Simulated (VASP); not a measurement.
# BeZnSe2 in VASP: relaxation of cell and atoms with PBEsol

Aim: the relaxation of cell and atoms of BeZnSe2 with PBEsol.

All numbers are computed with VASP 6.6.1; they aren't measurements. Logs are shortened: lines on timing, memory, paths and dates and some standing lists are left out, and cuts for length are marked.

## Step 1: The structure

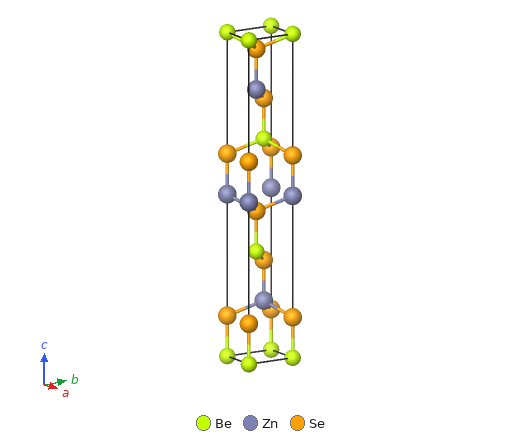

The structure, seen slightly off an axis (beryllium green, zinc blue, selenium orange).

The cell comes from a database or a generator and needn't be the stable form of this composition.

## Step 2: Relaxation of cell and atoms, PBEsol

Contents of INCAR:

```
SYSTEM = BeZnSe2
PREC = Accurate ; ENCUT = 200
EDIFF = 1E-7 ; ISMEAR = 0
SIGMA = 0.02 ; LREAL = .False.
LASPH = .True. ; NELM = 100
ALGO = Normal ; ISIF = 3
LWAVE = .False. ; LCHARG = .False.
GGA = PS ; IBRION = 2
NSW = 60 ; EDIFFG = -0.02
```

Contents of KPOINTS:

```
Automatic mesh
0
Gamma
  8 8 8
  0 0 0
```

Contents of POSCAR:

```
BeZnSe2
1.0
    0.0000000000      2.7082056400     -2.7082056400
   -2.7082056400      2.7082056400      0.0000000000
    2.7082056400      5.4164112800      2.7082056400
Be Zn Se
1 1 2
Direct
    0.0000000000      0.0000000000      0.0000000000
    0.5000000000      0.5000000000      0.5000000000
    0.8750000000      0.8750000000      0.3750000000
    0.3750000000      0.3750000000      0.8750000000
```

Potentials or basis: VASP PAW PBE potentials, recommended.

Launch:

```console
> cat potpaw_PBE.64/Be/POTCAR potpaw_PBE.64/Zn/POTCAR potpaw_PBE.64/Se/POTCAR > POTCAR
> mpirun -np 1 vasp_std > vasp.out
```

OUTCAR:

```text
SYSTEM = BeZnSe2
   PREC = Accurate
   ENCUT = 200
   EDIFF = 1E-7
   ISMEAR = 0
   LREAL = .False.
   LASPH = .True.
   NELM = 100
   ISIF = 3
   GGA = PS
   IBRION = 2
   NSW = 60
   EDIFFG = -0.02

 ion  position               nearest neighbor table
   1  0.000  0.000  0.000-   4 2.35   4 2.35   3 2.35   4 2.35
   2  0.500  0.500  0.500-   3 2.35   3 2.35   3 2.35   4 2.35
   3  0.875  0.875  0.375-   2 2.35   2 2.35   1 2.35   2 2.35
   4  0.375  0.375  0.875-   1 2.35   1 2.35   1 2.35   2 2.35

  LATTYP: Found a trigonal (rhomboedric) cell.
 ALAT       =     6.6337219365
 COS(alpha) =     0.8333333333

  Lattice vectors:

 A1 = (   2.7082056400,   2.7082056400,   5.4164112800)
 A2 = (   5.4164112800,   2.7082056400,   2.7082056400)
 A3 = (   2.7082056400,   5.4164112800,   2.7082056400)

Analysis of symmetry for initial positions (statically):
=====================================================================
 Subroutine PRICEL returns:
 Original cell was already a primitive cell.

 Routine SETGRP: Setting up the symmetry group for a
 trigonal (rhombohedral) supercell.

 Subroutine GETGRP returns: Found  6 space group operations
 (whereof  6 operations were pure point group operations)
 out of a pool of 12 trial point group operations.

The static configuration has the point symmetry C_3v.

Analysis of symmetry for dynamics (positions and initial velocities):
=====================================================================
 Subroutine PRICEL returns:
 Original cell was already a primitive cell.

 Routine SETGRP: Setting up the symmetry group for a
 trigonal (rhombohedral) supercell.

 Subroutine GETGRP returns: Found  6 space group operations
 (whereof  6 operations were pure point group operations)
 out of a pool of 12 trial point group operations.

The dynamic configuration has the point symmetry C_3v.

 Subroutine INISYM returns: Found  6 space group operations
 (whereof  6 operations are pure point group operations),
 and found     1 'primitive' translations

----------------------------------------------------------------------------------------

                                     Primitive cell

  volume of cell :      79.4520

  direct lattice vectors                    reciprocal lattice vectors
     0.000000000  2.708205640 -2.708205640     0.092312045  0.092312045 -0.276936134
    -2.708205640  2.708205640  0.000000000    -0.276936134  0.092312045  0.092312045
     2.708205640  5.416411280  2.708205640     0.092312045  0.092312045  0.092312045

  length of vectors
     3.829981146  3.829981146  6.633721937     0.306164416  0.306164416  0.159889152

  position of ions in fractional coordinates (direct lattice)
     0.000000000  0.000000000  0.000000000
     0.500000000  0.500000000  0.500000000
     0.875000000  0.875000000  0.375000000
     0.375000000  0.375000000  0.875000000

  ion indices of the primitive-cell ions
   primitive index   ion index
                 1           1
                 2           2
                 3           3
                 4           4

----------------------------------------------------------------------------------------

 KPOINTS: Automatic mesh

Automatic generation of k-mesh.
 Grid dimensions read from file:
 generate k-points for:    8    8    8

 Generating k-lattice:

  Cartesian coordinates                     Fractional coordinates (reciprocal lattice)
     0.011539006  0.011539006 -0.034617017     0.125000000  0.000000000 -0.000000000
    -0.034617017  0.011539006  0.011539006     0.000000000  0.125000000 -0.000000000
     0.011539006  0.011539006  0.011539006     0.000000000  0.000000000  0.125000000

  Length of vectors
     0.038270552  0.038270552  0.019986144

  Shift w.r.t. Gamma in fractional coordinates (k-lattice)
     0.000000000  0.000000000  0.000000000

 Subroutine IBZKPT returns following result:
 ===========================================

 Found     65 irreducible k-points:

 Following reciprocal coordinates:
            Coordinates               Weight
  0.000000  0.000000  0.000000      1.000000
  0.125000  0.000000  0.000000      6.000000
  0.250000  0.000000  0.000000      6.000000
  0.375000  0.000000  0.000000      6.000000
  0.500000  0.000000  0.000000      3.000000
  0.125000  0.125000  0.000000      6.000000
[... 16 lines left out ...]
  0.250000  0.000000  0.125000      6.000000
  0.375000  0.000000  0.125000      6.000000
 [... further k-points ...]
   k-points           NKPTS =     65   k-points in BZ     NKDIM =     65   number of bands    NBANDS=     17
[... 1 line left out ...]
   total plane-waves  NPLWV =  10368
   dimension x,y,z NGX =    18 NGY =   18 NGZ =   32
   dimension x,y,z NGXF=    36 NGYF=   36 NGZF=   64
   ions per type =               1   1   2
   NGX,Y,Z   is equivalent  to a cutoff of   7.81,  7.81,  8.02 a.u.
   NGXF,Y,Z  is equivalent  to a cutoff of  15.63, 15.63, 16.04 a.u.
 SYSTEM =  BeZnSe2
   PREC   = accura    normal or accurate (medium, high low for compatibility)
   ISTART =      0    job   : 0-new  1-cont  2-samecut
   ICHARG =      2    charge: 1-file 2-atom 10-const
   ISPIN  =      1    spin polarized calculation?
   LNONCOLLINEAR =      F non collinear calculations
   LSORBIT =      F    spin-orbit coupling
   LASPH  =      T    aspherical Exc in radial PAW
   ENCUT  =  200.0 eV  14.70 Ry    3.83 a.u.   4.42  4.42  7.65*2*pi/ulx,y,z
   NELM   =    100;   NELMIN=  2; NELMDL= -5     # of ELM steps
   EDIFF  = 0.1E-06   stopping-criterion for ELM
   LREAL  =      F    real-space projection
   EDIFFG = -.2E-01   stopping-criterion for IOM
   NSW    =     60    number of steps for IOM
   IBRION =      2    ionic relax: 0-MD 1-quasi-New 2-CG
   NFREE  =      1    steps in history (QN), initial steepest desc. (CG)
   ISIF   =      3    stress and relaxation
   ISYM   =      2    0-nonsym 1-usesym 2-fastsym
   POTIM  = 0.5000    time-step for ionic-motion
   TEBEG  =    0.0;   TEEND  =   0.0 temperature during run
   PSTRESS=    0.0 pullay stress
   NELECT =      26.0000    total number of electrons
   NUPDOWN=      -1.0000    fix difference up-down
[... 1 line left out ...]
   EFERMI =   0.00;   METHOD = LEGACY
   ISMEAR =     0;   SIGMA  =   0.02  broadening in eV -4-tet -1-fermi 0-gaus
   EFERMI_NEDOS =   21; number of points for ismear=-14 and -15
   IALGO  =     38    algorithm
   IMIX   =      4    mixing-type and parameters
     AMIX     =   0.40;   BMIX     =  1.00
     AMIX_MAG =   1.60;   BMIX_MAG =  1.00
  volume/ion in A,a.u.               =      19.86       134.04
  Fermi-wavevector in a.u.,A,eV,Ry     =   1.128143  2.131882 17.316238  1.272708
  Thomas-Fermi vector in A             =   2.264832
   LORBIT       =      0    0 simple, 1 ext, 2 COOP (PROOUT), +10 PAW based schemes
   GGA     = PS    functional components
   LHFCALC =     F    Hartree Fock is set to
   AEXX    =    0.0000 exact exchange contribution
   IVDW    =     0    specifies the selected vdW correction
   LEPSILON=     F    determine dielectric tensor
   LRPA    =     F    only Hartree local field effects (RPA)
 conjugate gradient relaxation of ions
 non-spin polarized calculation
 Gauss-broadening in eV      SIGMA  =   0.02
  energy-cutoff  :      200.00
  volume of cell :       79.45
 maximum number of plane-waves:       527
 NGX is ok and might be reduce to    18
   NGX =  9   NGY =  9   NGZ = 15

--------------------------------------- Ionic step        1  -------------------------------------------

 number of electron      25.9999893 magnetization

 Free energy of the ion-electron system (eV)
  ---------------------------------------------------
  [two terms that belong to the potentials are left out]
  Ewald energy   TEWEN  =     -1331.30764652
  -Hartree energ DENC   =      -879.81962975
  -exchange      EXHF   =         0.00000000
  -V(xc)+E(xc)   XCENC  =        61.40630625
  PAW double counting   =      2521.86689999    -2666.84649452
  entropy T*S    EENTRO =        -0.00000000
[... 1 line left out ...]
  Solvation  Ediel_sol  =         0.00000000
  ext. energy  EPLUGINS =         0.00000000
  ---------------------------------------------------
  free energy    TOTEN  =       -15.41384092 eV

  energy without entropy =      -15.41384092  energy(sigma->0) =      -15.41384092

 E-fermi :   2.5317     XC(G=0):  -9.5663

 val. band max:        2.3868502795   @ k =   0.0000   0.0000   0.0000
 cond. band min:       4.7224674437   @ k =   0.0000   0.0000   0.0000
[... 1 line left out ...]
 Fermi energy:         2.5316860969

[... 480 lines left out ...]
 [... further k-points ...]
[... 142 lines left out ...]
  FREE ENERGIE OF THE ION-ELECTRON SYSTEM (eV)
  ---------------------------------------------------
  free  energy   TOTEN  =       -15.9422354391 eV

  energy  without entropy=      -15.9422354391  energy(sigma->0) =      -15.94223544

[... ionic steps 4 to 8 ...]

--------------------------------------- Ionic step        9  -------------------------------------------

 number of electron      25.9999944 magnetization

------------------------ aborting loop because EDIFF is reached ----------------------------------------

  FORCE on cell =-STRESS in cart. coord.  units (eV):
  Direction    XX          YY          ZZ          XY          YZ          ZX
  --------------------------------------------------------------------------------------
  [the row that belongs to the potentials is left out]
  Ewald    -474.09520  -474.09520  -474.09520   -84.36023   -84.36023   -84.36023
  Hartree   273.77074   273.77087   273.77074   -84.67180   -84.67180   -84.67174
  E(xc)    -121.53184  -121.53187  -121.53184     0.00541     0.00541     0.00540
  Local     -90.01831   -90.01626   -90.01831   169.51427   169.51427   169.51503
  n-local    53.48873    53.04050    53.24433    -0.21323     0.59910    -0.35562
  augment    32.12162    32.12062    32.12162    -0.01405    -0.01405    -0.01232
  Kinetic   232.11638   230.37898   232.05119    -1.22992     1.55720    -1.74757
  Fock        0.00000     0.00000     0.00000     0.00000     0.00000     0.00000
  -------------------------------------------------------------------------------------
  Total       -0.0582727     -0.0582727     -0.0582727      0.0111008      0.0111008      0.0111008
  in kB       -1.3269311     -1.3269311     -1.3269311      0.2527771      0.2527771      0.2527771
[... 71 lines left out ...]
  energy  without entropy=      -16.1356154657  energy(sigma->0) =      -16.13561547

--------------------------------------- Ionic step       11  -------------------------------------------

 number of electron      25.9999945 magnetization

 Free energy of the ion-electron system (eV)
  ---------------------------------------------------
  [two terms that belong to the potentials are left out]
  Ewald energy   TEWEN  =     -1423.66827145
  -Hartree energ DENC   =      -820.34588338
  -exchange      EXHF   =         0.00000000
  -V(xc)+E(xc)   XCENC  =        62.28575637
  PAW double counting   =      2594.34256354    -2742.34581863
  entropy T*S    EENTRO =        -0.00000000
[... 1 line left out ...]
  Solvation  Ediel_sol  =         0.00000000
  ext. energy  EPLUGINS =         0.00000000
  ---------------------------------------------------
  free energy    TOTEN  =       -16.13587971 eV

  energy without entropy =      -16.13587971  energy(sigma->0) =      -16.13587971

 E-fermi :   3.8572     XC(G=0): -10.1154

 val. band max:        3.7357485916   @ k =   0.0000   0.0000   0.0000
 cond. band min:       5.7072066729   @ k =   0.5000   0.5000   0.0000
[... 1 line left out ...]
 Fermi energy:         3.8571890560

[... 480 lines left out ...]
 [... further k-points ...]
[... 38 lines left out ...]
  FREE ENERGIE OF THE ION-ELECTRON SYSTEM (eV)
  ---------------------------------------------------
  free  energy   TOTEN  =       -16.1358797085 eV

  energy  without entropy=      -16.1358797085  energy(sigma->0) =      -16.13587971

 reached required accuracy - stopping structural energy minimisation
```

Wall time 2.1 min (1 thread of Intel Xeon 6975P-C (Granite Rapids), shared host); peak memory 0.15 GiB.

What came out:

| Property | Result |
| --- | --- |
| Free energy | -16.1359 eV |
| Relaxed volume | 17.57 Å³/atom |
| Relaxed cell | a = 3.668 Å, b = 3.668 Å, c = 6.391 Å, α = 73.32°, β = 73.32°, γ = 60.00° |
| Space group after relaxing | R3m (No. 160) |
| Energy gained by relaxing | 180.5 meV/atom |
| Ionic steps | 11 |
| Pressure after relaxing | 0.0 GPa |
| Largest force after relaxing | 0.017 eV/Å |

Forces in eV/Å, atoms in the order of the input:
```
Be   0.006  0.006  0.006
Zn  -0.002 -0.002 -0.002
Se  -0.010 -0.010 -0.010
Se   0.005  0.005  0.005
```

The path:
| step | energy change (eV) | largest force (eV/Å) | pressure (GPa) | volume (Å³) |
| --- | --- | --- | --- | --- |
| 1 | 0.0000 | 1.4469 | -17.19 | 79.45 |
| 2 | 0.9576 | 2.2556 | 43.50 | 57.38 |
| 3 | -0.5284 | 1.7660 | 0.53 | 70.85 |
| 4 | -0.5301 | 1.7831 | 1.73 | 70.35 |
| 5 | -0.6953 | 0.5141 | 1.21 | 70.03 |
| 6 | -0.7046 | 0.4573 | 1.22 | 69.94 |
| 7 | -0.7133 | 0.2120 | -1.89 | 71.18 |
| 8 | -0.7143 | 0.2711 | -1.14 | 70.87 |
| 9 | -0.7217 | 0.0801 | -0.13 | 70.36 |
| 10 | -0.7218 | 0.0829 | 0.00 | 70.29 |
| 11 | -0.7220 | 0.0170 | 0.01 | 70.27 |

Final structure:
```
CELL_PARAMETERS angstrom
0.00000 2.59383 -2.59383
-2.59383 2.59383 0.00000
2.61692 5.21075 2.61692
ATOMIC_POSITIONS crystal
Be 0.00105 0.00105 0.99684
Zn 0.49754 0.49754 0.50737
Se 0.88294 0.88294 0.35119
Se 0.36846 0.36846 0.89461
```

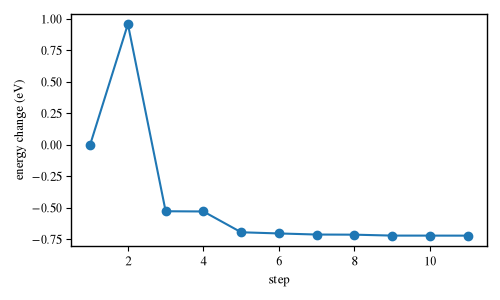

Energy along the run.

Caveat: the PAW data sets were made with another functional, which shifts forces and pressure a little.

A closer look at the VASP input:

There is a fault in the input of the VASP run above. ENCUT = 200 eV lies below the default cutoff (ENMAX) of the Zn potential. An incomplete basis shows most in the stress, where it acts as a false pressure (Pulay stress), and so also in a relaxed cell. The usual choice for stresses is about 1.3 times the largest ENMAX.

The run was repeated with this line in the INCAR, all else as before:

```
ENCUT = 360
```

|  | first run | second run |
| --- | --- | --- |
| relaxed volume per atom (Å³) | 17.57 | 19.63 |
| relaxed length of the first cell vector (Å) | 3.668 | 3.810 |
| relaxed length of the third cell vector (Å) | 6.391 | 6.622 |
| gap on the k mesh (eV) | 1.97 | 2.23 |

With the change the relaxed volume per atom grows by 2.06 Å³ (12 %) and the gap rises by 0.26 eV. As far as this setting goes, the second run's values are the better ones. The other settings and the input cell are as before, and weren't tested.

Both runs used VASP 6.6.1, the later one in a build with local bug fixes that don't change this comparison. The second took 157 s on one core of an Intel Xeon 6975P-C, on a shared host.
